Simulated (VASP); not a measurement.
**Geometry relaxation, with input and output: AlN (part 2 of 3)**

Continued. System: AlN (P6₃mc, 4 atoms in the cell). Method: Kohn-Sham DFT of a periodic cell, LDA, VASP PAW LDA potentials, recommended, no spin polarisation (VASP 6.6.1); cutoff 350 eV, 6×6×4 k-mesh, Gaussian smearing of 0.02 eV. The structure derives from an entry of the Crystallography Open Database.

Geometry of the input (Å; fractional positions):
```
3.0585  0.0000  -0.0000
-1.5292  2.6487  0.0000
-0.0000  -0.0000  4.8842
Al 0.3333  0.6667  0.9987
Al 0.6667  0.3333  0.4987
N  0.3333  0.6667  0.3813
N  0.6667  0.3333  0.8813
```

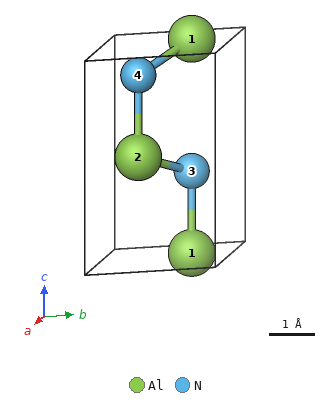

**Figure 1.** The input geometry (ball-and-stick view of the cell of the calculation, seen slightly off an axis; atoms are numbered from 1 in the order of the input). An atom can appear more than once, as a periodic image.

Parts of OUTCAR, continued
```
   k-points           NKPTS =     21   k-points in BZ     NKDIM =     21   number of bands    NBANDS=     12
   number of dos      NEDOS =    301   number of ions     NIONS =      4
   total plane-waves  NPLWV =  12000
   dimension x,y,z NGX =    20 NGY =   20 NGZ =   30
   dimension x,y,z NGXF=    40 NGYF=   40 NGZF=   60
   ions per type =               2   2
   NGX,Y,Z   is equivalent  to a cutoff of  10.87, 10.87, 10.21 a.u.
   NGXF,Y,Z  is equivalent  to a cutoff of  21.74, 21.74, 20.42 a.u.
 SYSTEM =  AlN
   PREC   = accura    normal or accurate (medium, high low for compatibility)
   ISTART =      0    job   : 0-new  1-cont  2-samecut
   ICHARG =      2    charge: 1-file 2-atom 10-const
   ISPIN  =      1    spin polarized calculation?
   LNONCOLLINEAR =      F non collinear calculations
   LSORBIT =      F    spin-orbit coupling
   LASPH  =      T    aspherical Exc in radial PAW
   ENCUT  =  350.0 eV  25.72 Ry    5.07 a.u.   4.67  4.67  7.45*2*pi/ulx,y,z
   NELM   =    100;   NELMIN=  2; NELMDL= -5     # of ELM steps
   EDIFF  = 0.1E-06   stopping-criterion for ELM
   LREAL  =      F    real-space projection
   EDIFFG = -.2E-02   stopping-criterion for IOM
   NSW    =     80    number of steps for IOM
   IBRION =      2    ionic relax: 0-MD 1-quasi-New 2-CG
   NFREE  =      1    steps in history (QN), initial steepest desc. (CG)
   ISIF   =      3    stress and relaxation
   ISYM   =      2    0-nonsym 1-usesym 2-fastsym
   POTIM  = 0.5000    time-step for ionic-motion
   TEBEG  =    0.0;   TEEND  =   0.0 temperature during run
   PSTRESS=    0.0 pullay stress
   NELECT =      16.0000    total number of electrons
   NUPDOWN=      -1.0000    fix difference up-down
   EMIN   =  10.00;   EMAX   =-10.00  energy-range for DOS
   EFERMI =   0.00;   METHOD = LEGACY
   ISMEAR =     0;   SIGMA  =   0.02  broadening in eV -4-tet -1-fermi 0-gaus
   EFERMI_NEDOS =   21; number of points for ismear=-14 and -15
   IALGO  =     38    algorithm
   IMIX   =      4    mixing-type and parameters
     AMIX     =   0.40;   BMIX     =  1.00
     AMIX_MAG =   1.60;   BMIX_MAG =  1.00
  volume/ion in A,a.u.               =       9.89        66.75
  Fermi-wavevector in a.u.,A,eV,Ry     =   1.210616  2.287733 19.940590  1.465592
  Thomas-Fermi vector in A             =   2.346158
   LORBIT       =      0    0 simple, 1 ext, 2 COOP (PROOUT), +10 PAW based schemes
   GGA     = CA    functional components
   LHFCALC =     F    Hartree Fock is set to
   AEXX    =    0.0000 exact exchange contribution
   IVDW    =     0    specifies the selected vdW correction
   LEPSILON=     F    determine dielectric tensor
   LRPA    =     F    only Hartree local field effects (RPA)
 conjugate gradient relaxation of ions
 non-spin polarized calculation
 Gauss-broadening in eV      SIGMA  =   0.02
  energy-cutoff  :      350.00
  volume of cell :       39.57
 maximum number of plane-waves:       597
 NGX is ok and might be reduce to    20
   NGX =  9   NGY =  9   NGZ = 15

--------------------------------------- Ionic step        1  -------------------------------------------

 number of electron      16.0000003 magnetization

 Free energy of the ion-electron system (eV)
  ---------------------------------------------------
  ext. energy  EPLUGINS =         0.00000000
  ---------------------------------------------------
  free energy    TOTEN  =       -32.78649981 eV

  energy without entropy =      -32.78649981  energy(sigma->0) =      -32.78649981

------------------------ aborting loop because EDIFF is reached ----------------------------------------

  FORCE on cell =-STRESS in cart. coord.  units (eV):
  Direction    XX          YY          ZZ          XY          YZ          ZX
  --------------------------------------------------------------------------------------
  -------------------------------------------------------------------------------------
  Total       -0.5495366     -0.5495366     -0.5509782      0.0000000      0.0000000      0.0000000
  in kB      -22.2526818    -22.2526818    -22.3110598      0.0000000      0.0000000      0.0000000
  external PRESSURE =     -22.2721411 kB  Pullay stress =       0.0000000 kB

 VOLUME and BASIS-vectors are now :
 -----------------------------------------------------------------------------
  energy-cutoff  :      350.00
  volume of cell :       39.57
      direct lattice vectors                 reciprocal lattice vectors
     3.058458425  0.000000000  0.000000000     0.326962103  0.188771659  0.000000000
    -1.529229212  2.648702690  0.000000000     0.000000000  0.377543317  0.000000000
     0.000000000  0.000000000  4.884150520     0.000000000  0.000000000  0.204743895

 POSITION                                       TOTAL-FORCE (eV/Angst)
 -----------------------------------------------------------------------------------
     -0.00000      1.76580      4.87760         0.000000     -0.000000     -0.003275
      1.52923      0.88290      2.43553         0.000000      0.000000     -0.003275
     -0.00000      1.76580      1.86252        -0.000000      0.000000      0.003275
      1.52923      0.88290      4.30460        -0.000000      0.000000      0.003275
 -----------------------------------------------------------------------------------
    total drift:                               -0.000008      0.000005      0.000485

  FREE ENERGIE OF THE ION-ELECTRON SYSTEM (eV)
  ---------------------------------------------------
  free  energy   TOTEN  =       -32.7864998111 eV

  energy  without entropy=      -32.7864998111  energy(sigma->0) =      -32.78649981

--------------------------------------- Ionic step        2  -------------------------------------------

 number of electron      16.0000004 magnetization

------------------------ aborting loop because EDIFF is reached ----------------------------------------

  FORCE on cell =-STRESS in cart. coord.  units (eV):
  Direction    XX          YY          ZZ          XY          YZ          ZX
  --------------------------------------------------------------------------------------
  -------------------------------------------------------------------------------------
  Total        0.8599518      0.8599518      0.7561707     -0.0000000     -0.0000000      0.0000000
  in kB       35.5247837     35.5247837     31.2375651     -0.0000000     -0.0000000      0.0000000
  external PRESSURE =      34.0957108 kB  Pullay stress =       0.0000000 kB

 VOLUME and BASIS-vectors are now :
 -----------------------------------------------------------------------------
  energy-cutoff  :      350.00
  volume of cell :       38.78
      direct lattice vectors                 reciprocal lattice vectors
     3.038187648  0.000000000  0.000000000     0.329143593  0.190031142  0.000000000
    -1.519093824  2.631147683 -0.000000000    -0.000000000  0.380062285 -0.000000000
    -0.000000000  0.000000000  4.851694542    -0.000000000  0.000000000  0.206113553

 POSITION                                       TOTAL-FORCE (eV/Angst)
 -----------------------------------------------------------------------------------
     -0.00000      1.75410      4.84503         0.000000      0.000000     -0.008612
      1.51909      0.87705      2.41919         0.000000     -0.000000     -0.008612
     -0.00000      1.75410      1.85031        -0.000000      0.000000      0.008612
      1.51909      0.87705      4.27615         0.000000     -0.000000      0.008612
 -----------------------------------------------------------------------------------
    total drift:                               -0.000008      0.000005      0.000495

  FREE ENERGIE OF THE ION-ELECTRON SYSTEM (eV)
  ---------------------------------------------------
  free  energy   TOTEN  =       -32.7838013925 eV

  energy  without entropy=      -32.7838013925  energy(sigma->0) =      -32.78380139

--------------------------------------- Ionic step        3  -------------------------------------------

 number of electron      16.0000003 magnetization

------------------------ aborting loop because EDIFF is reached ----------------------------------------

  FORCE on cell =-STRESS in cart. coord.  units (eV):
  Direction    XX          YY          ZZ          XY          YZ          ZX
  --------------------------------------------------------------------------------------
  -------------------------------------------------------------------------------------
  Total        0.0124422      0.0124422     -0.0293017     -0.0000000      0.0000000     -0.0000000
  in kB        0.5078825      0.5078825     -1.1960720     -0.0000000      0.0000000     -0.0000000
  external PRESSURE =      -0.0601023 kB  Pullay stress =       0.0000000 kB

 VOLUME and BASIS-vectors are now :
 -----------------------------------------------------------------------------
  energy-cutoff  :      350.00
  volume of cell :       39.25
      direct lattice vectors                 reciprocal lattice vectors
     3.050309694  0.000000000  0.000000000     0.327835564  0.189275951  0.000000000
    -1.525154847  2.641645682 -0.000000000    -0.000000000  0.378551903 -0.000000000
    -0.000000000  0.000000000  4.871103411    -0.000000000  0.000000000  0.205292295

 POSITION                                       TOTAL-FORCE (eV/Angst)
 -----------------------------------------------------------------------------------
     -0.00000      1.76110      4.86451         0.000000      0.000000     -0.005424
      1.52515      0.88055      2.42896         0.000000     -0.000000     -0.005424
     -0.00000      1.76110      1.85761        -0.000000     -0.000000      0.005424
      1.52515      0.88055      4.29316        -0.000000      0.000000      0.005424
 -----------------------------------------------------------------------------------
    total drift:                               -0.000008      0.000005      0.000467

  FREE ENERGIE OF THE ION-ELECTRON SYSTEM (eV)
  ---------------------------------------------------
  free  energy   TOTEN  =       -32.7887167383 eV

  energy  without entropy=      -32.7887167383  energy(sigma->0) =      -32.78871674

--------------------------------------- Ionic step        4  -------------------------------------------

 number of electron      16.0000003 magnetization

------------------------ aborting loop because EDIFF is reached ----------------------------------------

  FORCE on cell =-STRESS in cart. coord.  units (eV):
  Direction    XX          YY          ZZ          XY          YZ          ZX
  --------------------------------------------------------------------------------------
  -------------------------------------------------------------------------------------
  Total        0.0230892      0.0230892     -0.0194556     -0.0000000     -0.0000000      0.0000000
  in kB        0.9426351      0.9426350     -0.7942892     -0.0000000     -0.0000000      0.0000000
  external PRESSURE =       0.3636603 kB  Pullay stress =       0.0000000 kB

 VOLUME and BASIS-vectors are now :
 -----------------------------------------------------------------------------
  energy-cutoff  :      350.00
  volume of cell :       39.24
      direct lattice vectors                 reciprocal lattice vectors
     3.050146719  0.000000000  0.000000000     0.327853081  0.189286065  0.000000000
    -1.525073360  2.641504542 -0.000000000    -0.000000000  0.378572130 -0.000000000
    -0.000000000  0.000000000  4.870842469    -0.000000000  0.000000000  0.205303293

 POSITION                                       TOTAL-FORCE (eV/Angst)
 -----------------------------------------------------------------------------------
     -0.00000      1.76100      4.86425        -0.000000     -0.000000     -0.005467
      1.52507      0.88050      2.42883         0.000000      0.000000     -0.005467
     -0.00000      1.76100      1.85751        -0.000000     -0.000000      0.005467
      1.52507      0.88050      4.29294         0.000000     -0.000000      0.005467
 -----------------------------------------------------------------------------------
    total drift:                               -0.000008      0.000005      0.000454

  FREE ENERGIE OF THE ION-ELECTRON SYSTEM (eV)
  ---------------------------------------------------
  free  energy   TOTEN  =       -32.7887161920 eV

  energy  without entropy=      -32.7887161920  energy(sigma->0) =      -32.78871619

--------------------------------------- Ionic step        5  -------------------------------------------

 number of electron      16.0000003 magnetization

------------------------ aborting loop because EDIFF is reached ----------------------------------------

  FORCE on cell =-STRESS in cart. coord.  units (eV):
  Direction    XX          YY          ZZ          XY          YZ          ZX
  --------------------------------------------------------------------------------------
  -------------------------------------------------------------------------------------
  Total        0.0112561      0.0112561      0.0055170     -0.0000000      0.0000000      0.0000000
  in kB        0.4595533      0.4595533      0.2252411     -0.0000000      0.0000000      0.0000000
  external PRESSURE =       0.3814493 kB  Pullay stress =       0.0000000 kB

 VOLUME and BASIS-vectors are now :
 -----------------------------------------------------------------------------
  energy-cutoff  :      350.00
  volume of cell :       39.24
      direct lattice vectors                 reciprocal lattice vectors
     3.050575824  0.000000000  0.000000000     0.327806964  0.189259439  0.000000000
    -1.525287912  2.641876158 -0.000000000    -0.000000000  0.378518878  0.000000000
    -0.000000000 -0.000000000  4.869321957    -0.000000000  0.000000000  0.205367402

 POSITION                                       TOTAL-FORCE (eV/Angst)
```

(Continued in part 3 of 3.)

Cost: the LDA cell relaxation behind this (4 atoms in its input) took 16 s of wall time on 4 MPI ranks of Intel Xeon Platinum 8375C (Ice Lake). Launch command: `mpirun -np 4 vasp_std > vasp.out`. The host was shared with other jobs.

A second look at the settings:

A setting needs another look in the VASP run above. ENCUT = 350 eV lies below the default cutoff (ENMAX) of the N potential. An incomplete basis shows most in the stress, where it acts as a false pressure (Pulay stress), and so also in a relaxed cell. The usual choice for stresses is about 1.3 times the largest ENMAX.

The run was repeated with this line in the INCAR, and nothing else changed:

```
ENCUT = 520
```

|  | first run | second run |
| --- | --- | --- |
| relaxed volume per atom (Å³) | 9.81 | 10.24 |
| relaxed length of the first cell vector (Å) | 3.051 | 3.092 |
| relaxed length of the third cell vector (Å) | 4.869 | 4.947 |
| gap on the k mesh (eV) | 4.74 | 4.40 |

With the change the relaxed volume per atom grows by 0.43 Å³ (4.4 %) and the gap falls by 0.34 eV. As far as this setting goes, the second run's values are the better ones. The other settings and the input cell are as before, and weren't tested.

Both runs used VASP 6.6.1, the later one in a build with local bug fixes that don't change this comparison. The second took 16 s on one core of an Intel Xeon 6975P-C, on a shared host.
